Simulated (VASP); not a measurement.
**Co: geometry relaxation (part 2 of 2)**

Continued. System: Co (P6₃/mmc, 2 atoms in the cell). Method: Kohn-Sham DFT of a periodic cell, PBE, VASP PAW PBE potentials, recommended, spin-polarised (VASP 6.6.1); cutoff 230 eV, 20×20×10 k-mesh, methfessel-paxton of 0.1 eV, collinear spins. The structure was built on a prototype by a generator; it need not be a known phase.

Geometry of the input (Å; fractional positions):
```
2.4600  0.0000  0.0000
-1.2300  2.1304  0.0000
0.0000  0.0000  3.9700
Co 0.3333  0.6667  0.2500
Co 0.6667  0.3333  0.7500
```

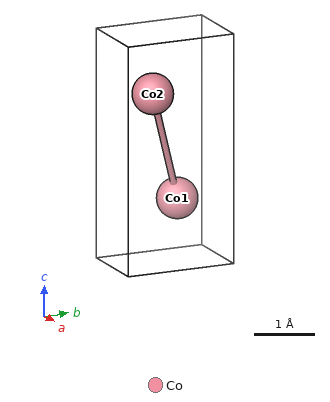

**Figure 1.** The geometry at step 2, counting from 0 (ball-and-stick view of the cell of the calculation, seen slightly off an axis; atoms are numbered from 1 in the order of the input).

## Parts of OUTCAR, continued
```
 -----------------------------------------------------------------------------
  energy-cutoff  :      230.00
  volume of cell :       20.81
      direct lattice vectors                 reciprocal lattice vectors
     2.460000000  0.000000000  0.000000000     0.406504065  0.234695232  0.000000000
    -1.230000000  2.130422490  0.000000000     0.000000000  0.469390463  0.000000000
     0.000000000  0.000000000  3.970000000     0.000000000  0.000000000  0.251889169

 POSITION                                       TOTAL-FORCE (eV/Angst)
 -----------------------------------------------------------------------------------
     -0.00000      1.42028      0.99250        -0.000000      0.000000      0.000000
      1.23000      0.71014      2.97750         0.000000     -0.000000      0.000000
 -----------------------------------------------------------------------------------
    total drift:                                0.000000     -0.000000     -0.000000

  FREE ENERGIE OF THE ION-ELECTRON SYSTEM (eV)
  ---------------------------------------------------
  free  energy   TOTEN  =       -13.8324053623 eV

  energy  without entropy=      -13.8321996404  energy(sigma->0) =      -13.83233679

--------------------------------------- Ionic step        2  -------------------------------------------

 number of electron      17.9999983 magnetization       2.0005241

------------------------ aborting loop because EDIFF is reached ----------------------------------------

  FORCE on cell =-STRESS in cart. coord.  units (eV):
  Direction    XX          YY          ZZ          XY          YZ          ZX
  --------------------------------------------------------------------------------------
  -------------------------------------------------------------------------------------
  Total       11.7442565     11.7442565     11.8701477      0.0000000     -0.0000000      0.0000000
  in kB     1171.6880162   1171.6880132   1184.2477824      0.0000000     -0.0000000      0.0000000
  external PRESSURE =    1175.8746039 kB  Pullay stress =       0.0000000 kB

 VOLUME and BASIS-vectors are now :
 -----------------------------------------------------------------------------
  energy-cutoff  :      230.00
  volume of cell :       16.06
      direct lattice vectors                 reciprocal lattice vectors
     2.256650019 -0.000000000  0.000000000     0.443134731  0.255843957  0.000000000
    -1.128325010  1.954316242  0.000000000     0.000000000  0.511687914  0.000000000
     0.000000000 -0.000000000  3.641372198    -0.000000000 -0.000000000  0.274621749

 POSITION                                       TOTAL-FORCE (eV/Angst)
 -----------------------------------------------------------------------------------
     -0.00000      1.30288      0.91034        -0.000000      0.000000      0.000000
      1.12833      0.65144      2.73103         0.000000     -0.000000      0.000000
 -----------------------------------------------------------------------------------
    total drift:                                0.000000     -0.000000     -0.000000

  FREE ENERGIE OF THE ION-ELECTRON SYSTEM (eV)
  ---------------------------------------------------
  free  energy   TOTEN  =       -12.6922615273 eV

  energy  without entropy=      -12.6914178029  energy(sigma->0) =      -12.69198029

--------------------------------------- Ionic step        3  -------------------------------------------

 number of electron      17.9999948 magnetization       3.0863568

------------------------ aborting loop because EDIFF is reached ----------------------------------------

  FORCE on cell =-STRESS in cart. coord.  units (eV):
  Direction    XX          YY          ZZ          XY          YZ          ZX
  --------------------------------------------------------------------------------------
  -------------------------------------------------------------------------------------
  Total       -0.2973023     -0.2973023     -0.2930073     -0.0000000      0.0000000      0.0000000
  in kB      -24.0632145    -24.0632144    -23.7155885     -0.0000000      0.0000000      0.0000000
  external PRESSURE =     -23.9473391 kB  Pullay stress =       0.0000000 kB

 VOLUME and BASIS-vectors are now :
 -----------------------------------------------------------------------------
  energy-cutoff  :      230.00
  volume of cell :       19.79
      direct lattice vectors                 reciprocal lattice vectors
     2.419504463 -0.000000000  0.000000000     0.413307772  0.238623354  0.000000000
    -1.209752232  2.095352327  0.000000000     0.000000000  0.477246708  0.000000000
     0.000000000 -0.000000000  3.904556378    -0.000000000 -0.000000000  0.256111041

 POSITION                                       TOTAL-FORCE (eV/Angst)
 -----------------------------------------------------------------------------------
     -0.00000      1.39690      0.97614         0.000000     -0.000000      0.000000
      1.20975      0.69845      2.92842        -0.000000      0.000000      0.000000
 -----------------------------------------------------------------------------------
    total drift:                                0.000000     -0.000000     -0.000000

  FREE ENERGIE OF THE ION-ELECTRON SYSTEM (eV)
  ---------------------------------------------------
  free  energy   TOTEN  =       -13.9244583921 eV

  energy  without entropy=      -13.9240480089  energy(sigma->0) =      -13.92432160

--------------------------------------- Ionic step        4  -------------------------------------------

 number of electron      17.9999964 magnetization       3.0776017

 Free energy of the ion-electron system (eV)
  ---------------------------------------------------
  ext. energy  EPLUGINS =         0.00000000
  ---------------------------------------------------
  free energy    TOTEN  =       -13.92519365 eV

  energy without entropy =      -13.92474744  energy(sigma->0) =      -13.92504492

 E-fermi :  11.6132     XC(G=0): -13.9768

 val. band max:       11.6116859172   @ k =   0.2000   0.0000   0.2000
 cond. band min:      11.6141407126   @ k =   0.3500   0.3000   0.4000
 fundamental gap:      0.0024547954
 Fermi energy:        11.6131844797

 spin component 1

 k-point     1 :       0.0000    0.0000    0.0000
  band No.  band energies     occupation
      1       2.2040      1.00000
      2       6.0661      1.00000
      3       8.9226      1.00000
      4       8.9480      1.00000
      5       8.9480      1.00000
      6       9.3233      1.00000
      7       9.3233      1.00000
      8       9.6796      1.00000
      9       9.6796      1.00000
     10      10.9405      1.00000
     11      10.9405      1.00000
     12      11.5993      0.61632
     13      19.0524      0.00000
     14      34.5408      0.00000
     15      37.9998      0.00000

 k-point     2 :       0.0500   -0.0000    0.0000
  band No.  band energies     occupation
      1       2.2987      1.00000
      2       6.1206      1.00000
      3       8.7733      1.00000
      4       8.9732      1.00000
      5       9.0684      1.00000
      6       9.2961      1.00000
      7       9.3588      1.00000
      8       9.6293      1.00000
      9       9.6489      1.00000
     10      10.4217      1.00000
     11      10.9548      1.00000
     12      12.2304     -0.00000
     13      19.0448      0.00000
     14      34.0696      0.00000
     15      36.3526      0.00000

 k-point     3 :       0.1000    0.0000    0.0000
  band No.  band energies     occupation
      1       2.5791      1.00000
      2       6.2828      1.00000
      3       8.5808      1.00000
      4       9.0982      1.00000
      5       9.1712      1.00000
      6       9.2376      1.00000
      7       9.3872      1.00000
      8       9.4444      1.00000
      9       9.5603      1.00000
     10       9.9001      1.00000
     11      10.9915      1.00000
     12      13.1861     -0.00000
     13      19.0638      0.00000
     14      32.3542      0.00000
     15      35.2924      0.00000

 k-point     4 :       0.1500    0.0000    0.0000
  band No.  band energies     occupation
      1       3.0327      1.00000
      2       6.5223      1.00000
      3       8.3858      1.00000
      4       8.8609      1.00000
      5       9.0916      1.00000
      6       9.3201      1.00000
      7       9.4023      1.00000
      8       9.4369      1.00000
      9       9.6372      1.00000
     10       9.6834      1.00000
     11      11.0402      1.00000
     12      14.2379      0.00000
     13      19.1369      0.00000
     14      30.0355      0.00000
     15      33.7184      0.00000

 k-point     5 :       0.2000    0.0000    0.0000
  band No.  band energies     occupation
      1       3.6355      1.00000
      2       6.7662      1.00000
      3       8.2167      1.00000
      4       8.3201      1.00000
      5       8.9968      1.00000
      6       9.3156      1.00000
      7       9.5530      1.00000
      8       9.6156      1.00000
      9       9.6476      1.00000
     10       9.8983      1.00000
     11      11.0905      1.00000
     12      15.3699      0.00000
     13      19.2549      0.00000
     14      27.6670      0.00000
     15      32.2700      0.00000

 [... the levels of 18 k-points are left out ...]

 k-point    24 :       0.2500    0.1000    0.0000
  band No.  band energies     occupation
      1       5.3143      1.00000
      2       7.0460      1.00000
      3       7.4191      1.00000
      4       7.9471      1.00000
      5       8.8172      1.00000
      6       9.0167      1.00000
      7       9.3723      1.00000
      8      10.0700      1.00000
      9      10.4721      1.00000
     10      10.9462      1.00000
     11      11.1199      1.00000
     12      18.1475      0.00000
     13      19.6935      0.00000
     14      23.4822      0.00000
     15      27.2961      0.00000

 [... further k-points ...]

 spin component 2

 k-point     1 :       0.0000    0.0000    0.0000
  band No.  band energies     occupation
      1       2.2174      1.00000
      2       6.9742      1.00000
      3      10.4816      1.00000
      4      10.4993      1.00000
      5      10.4993      1.00000
      6      10.9290      1.00000
      7      10.9290      1.00000
      8      11.3600      1.00100
      9      11.3600      1.00100
     10      11.5634      0.86894
     11      12.7408     -0.00000
     12      12.7408     -0.00000
     13      20.0274      0.00000
     14      34.2825      0.00000
     15      37.8554      0.00000

 k-point     2 :       0.0500   -0.0000    0.0000
  band No.  band energies     occupation
      1       2.3125      1.00000
      2       7.0365      1.00000
      3      10.3053      1.00000
      4      10.5319      1.00000
      5      10.6419      1.00000
      6      10.8958      1.00000
      7      10.9690      1.00000
      8      11.1433      1.00000
      9      11.3248      1.00018
     10      11.3585      1.00094
     11      12.7574     -0.00000
     12      13.2185     -0.00000
     13      20.0141      0.00000
     14      33.9129      0.00000
     15      36.5126      0.00000

 k-point     3 :       0.1000    0.0000    0.0000
  band No.  band energies     occupation
      1       2.5944      1.00000
      2       7.2201      1.00000
      3      10.0800      1.00000
      4      10.5177      1.00000
      5      10.6712      1.00000
      6      10.7515      1.00000
      7      10.8319      1.00000
      8      11.0707      1.00000
      9      11.2241      1.00000
     10      11.2847      1.00002
     11      12.7998     -0.00000
     12      14.0911      0.00000
     13      20.0125      0.00000
     14      32.4741      0.00000
     15      35.3485      0.00000

 k-point     4 :       0.1500    0.0000    0.0000
  band No.  band energies     occupation
      1       3.0525      1.00000
      2       7.4958      1.00000
      3       9.8375      1.00000
      4       9.9127      1.00000
      5      10.6429      1.00000
      6      10.9134      1.00000
      7      11.0113      1.00000
      8      11.0834      1.00000
      9      11.1738      1.00000
     10      11.2810      1.00001
     11      12.8555     -0.00000
     12      15.0885      0.00000
     13      20.0462      0.00000
     14      30.3162      0.00000
     15      34.0308      0.00000

 k-point     5 :       0.2000    0.0000    0.0000
  band No.  band energies     occupation
      1       3.6675      1.00000
      2       7.7960      1.00000
      3       9.3781      1.00000
      4       9.6020      1.00000
      5      10.5128      1.00000
      6      10.9393      1.00000
      7      11.0465      1.00000
      8      11.2361      1.00000
      9      11.2689      1.00001
     10      11.5642      0.86428
     11      12.9121     -0.00000
     12      16.1721      0.00000
     13      20.1068      0.00000
     14      28.0455      0.00000
     15      32.5669      0.00000

 [... the levels of 18 k-points are left out ...]

 k-point    24 :       0.2500    0.1000    0.0000
  band No.  band energies     occupation
      1       5.4549      1.00000
      2       8.2193      1.00000
      3       8.5234      1.00000
      4       9.1434      1.00000
      5      10.3454      1.00000
      6      10.4805      1.00000
      7      10.8808      1.00000
      8      11.7328     -0.03533
      9      12.1768     -0.00000
     10      12.6065     -0.00000
     11      12.9452     -0.00000
     12      18.8429      0.00000
     13      20.3592      0.00000
     14      24.0131      0.00000
     15      27.6348      0.00000

 [... further k-points ...]

------------------------ aborting loop because EDIFF is reached ----------------------------------------

  FORCE on cell =-STRESS in cart. coord.  units (eV):
  Direction    XX          YY          ZZ          XY          YZ          ZX
  --------------------------------------------------------------------------------------
  -------------------------------------------------------------------------------------
  Total        0.0032358      0.0032358      0.0072651     -0.0000000     -0.0000000      0.0000000
  in kB        0.2632029      0.2632029      0.5909425     -0.0000000     -0.0000000      0.0000000
  external PRESSURE =       0.3724494 kB  Pullay stress =       0.0000000 kB

 VOLUME and BASIS-vectors are now :
 -----------------------------------------------------------------------------
  energy-cutoff  :      230.00
  volume of cell :       19.70
      direct lattice vectors                 reciprocal lattice vectors
     2.415516455 -0.000000000  0.000000000     0.413990142  0.239017320  0.000000000
    -1.207758227  2.091898610  0.000000000     0.000000000  0.478034641  0.000000000
     0.000000000 -0.000000000  3.898111477    -0.000000000 -0.000000000  0.256534480

 POSITION                                       TOTAL-FORCE (eV/Angst)
 -----------------------------------------------------------------------------------
     -0.00000      1.39460      0.97453         0.000000     -0.000000      0.000000
      1.20776      0.69730      2.92358        -0.000000      0.000000      0.000000
 -----------------------------------------------------------------------------------
    total drift:                                0.000000     -0.000000     -0.000000

  FREE ENERGIE OF THE ION-ELECTRON SYSTEM (eV)
  ---------------------------------------------------
  free  energy   TOTEN  =       -13.9251936510 eV

  energy  without entropy=      -13.9247474444  energy(sigma->0) =      -13.92504492

 reached required accuracy - stopping structural energy minimisation

 total charge

# of ion       s       p       d       tot
------------------------------------------
    1        0.528   0.607   7.385   8.521
    2        0.528   0.607   7.385   8.521
--------------------------------------------------
tot          1.057   1.214  14.770  17.041

 magnetization (x)

# of ion       s       p       d       tot
------------------------------------------
    1       -0.016  -0.055   1.616   1.546
    2       -0.016  -0.055   1.616   1.546
--------------------------------------------------
tot         -0.031  -0.110   3.233   3.091
```

## CONTCAR
```
Co
   1.00000000000000
     2.4155164547464643   -0.0000000000000000    0.0000000000000000
    -1.2077582273732321    2.0918986099395900    0.0000000000000000
     0.0000000000000000   -0.0000000000000000    3.8981114773711316
  Co
     2
Direct
     0.3333333300000021    0.6666666699999979    0.2500000000000000
     0.6666666699999979    0.3333333300000021    0.7500000000000000

  0.00000000E+00  0.00000000E+00  0.00000000E+00
  0.00000000E+00  0.00000000E+00  0.00000000E+00
```

## Trajectory as extended XYZ (Å, eV, eV/Å), 4 frames, from step=0 to step=3
```
2
Lattice="2.4600 0.0000 0.0000 -1.2300 2.1304 0.0000 0.0000 0.0000 3.9700" Properties=species:S:1:pos:R:3:forces:R:3 step=0 energy=-13.83241
Co    0.0000    1.4203    0.9925    0.0000   0.0000   0.0000
Co    1.2300    0.7101    2.9775    0.0000   0.0000   0.0000
2
Lattice="2.2567 -0.0000 0.0000 -1.1283 1.9543 0.0000 0.0000 -0.0000 3.6414" Properties=species:S:1:pos:R:3:forces:R:3 step=1 energy=-12.69226
Co    0.0000    1.3029    0.9103    0.0000   0.0000   0.0000
Co    1.1283    0.6514    2.7310    0.0000   0.0000   0.0000
2
Lattice="2.4195 -0.0000 0.0000 -1.2098 2.0954 0.0000 0.0000 -0.0000 3.9046" Properties=species:S:1:pos:R:3:forces:R:3 step=2 energy=-13.92446
Co    0.0000    1.3969    0.9761    0.0000   0.0000   0.0000
Co    1.2098    0.6985    2.9284    0.0000   0.0000   0.0000
2
Lattice="2.4155 -0.0000 0.0000 -1.2078 2.0919 0.0000 0.0000 -0.0000 3.8981" Properties=species:S:1:pos:R:3:forces:R:3 step=3 energy=-13.92519
Co    0.0000    1.3946    0.9745    0.0000   0.0000   0.0000
Co    1.2078    0.6973    2.9236    0.0000   0.0000   0.0000
```

## Summary

| quantity | value |
| --- | --- |
| outcome | converged |
| space group (tolerance 0.01 Å) | P6₃/mmc (194) |
| electrons treated | 18 |
| free energy | −13.9252 eV |
| Fermi energy | 11.613 eV |
| gap on the k-point mesh | none (metallic) |
| net moment of the cell | 3.08 μB |
| pressure | 0.04 GPa |
| final volume | 19.70 Å³ |
| largest force (length of the vector) at the end | under 0.001 eV/Å |
| final cell | a = 2.416 Å, b = 2.416 Å, c = 3.898 Å, α = 90.00°, β = 90.00°, γ = 120.00° |
| hardware | 1 thread of Intel Xeon @ 2.90GHz (Ice Lake), 64 GiB of memory available, shared host |
| wall time | 91 s |
| peak memory | 0.16 GiB |

## Notes

The volume changed by more than 5 % on the plane waves of the start, so the result carries a basis error; a second relaxation from the end is advised.

A second look at the settings:

There is a fault in the input of the VASP run above. ENCUT = 230 eV lies below the default cutoff (ENMAX) of the Co potential. An incomplete basis shows most in the stress, where it acts as a false pressure (Pulay stress), and so also in a relaxed cell. The usual choice for stresses is about 1.3 times the largest ENMAX.

The run was repeated with this line in the INCAR, and nothing else changed:

```
ENCUT = 360
```

|  | first run | second run |
| --- | --- | --- |
| relaxed volume per atom (Å³) | 9.85 | 10.79 |
| relaxed length of the first cell vector (Å) | 2.416 | 2.490 |
| relaxed length of the third cell vector (Å) | 3.898 | 4.020 |
| size of the cell's net moment (μB) | 3.08 | 3.19 |

With the change the relaxed volume per atom grows by 0.94 Å³ (9.5 %) and the net moment rises by 0.11 μB. As far as this setting goes, the second run's values are the better ones. The other settings and the input cell are as before, and weren't tested.

Both runs used VASP 6.6.1, the later one in a build with local bug fixes that don't change this comparison. The second took 126 s on one core of an Intel Xeon 6975P-C, on a shared host.

Launch command:

```sh
cat potpaw_PBE.64/Co/POTCAR > POTCAR
mpirun -np 1 vasp_std > vasp.out
```
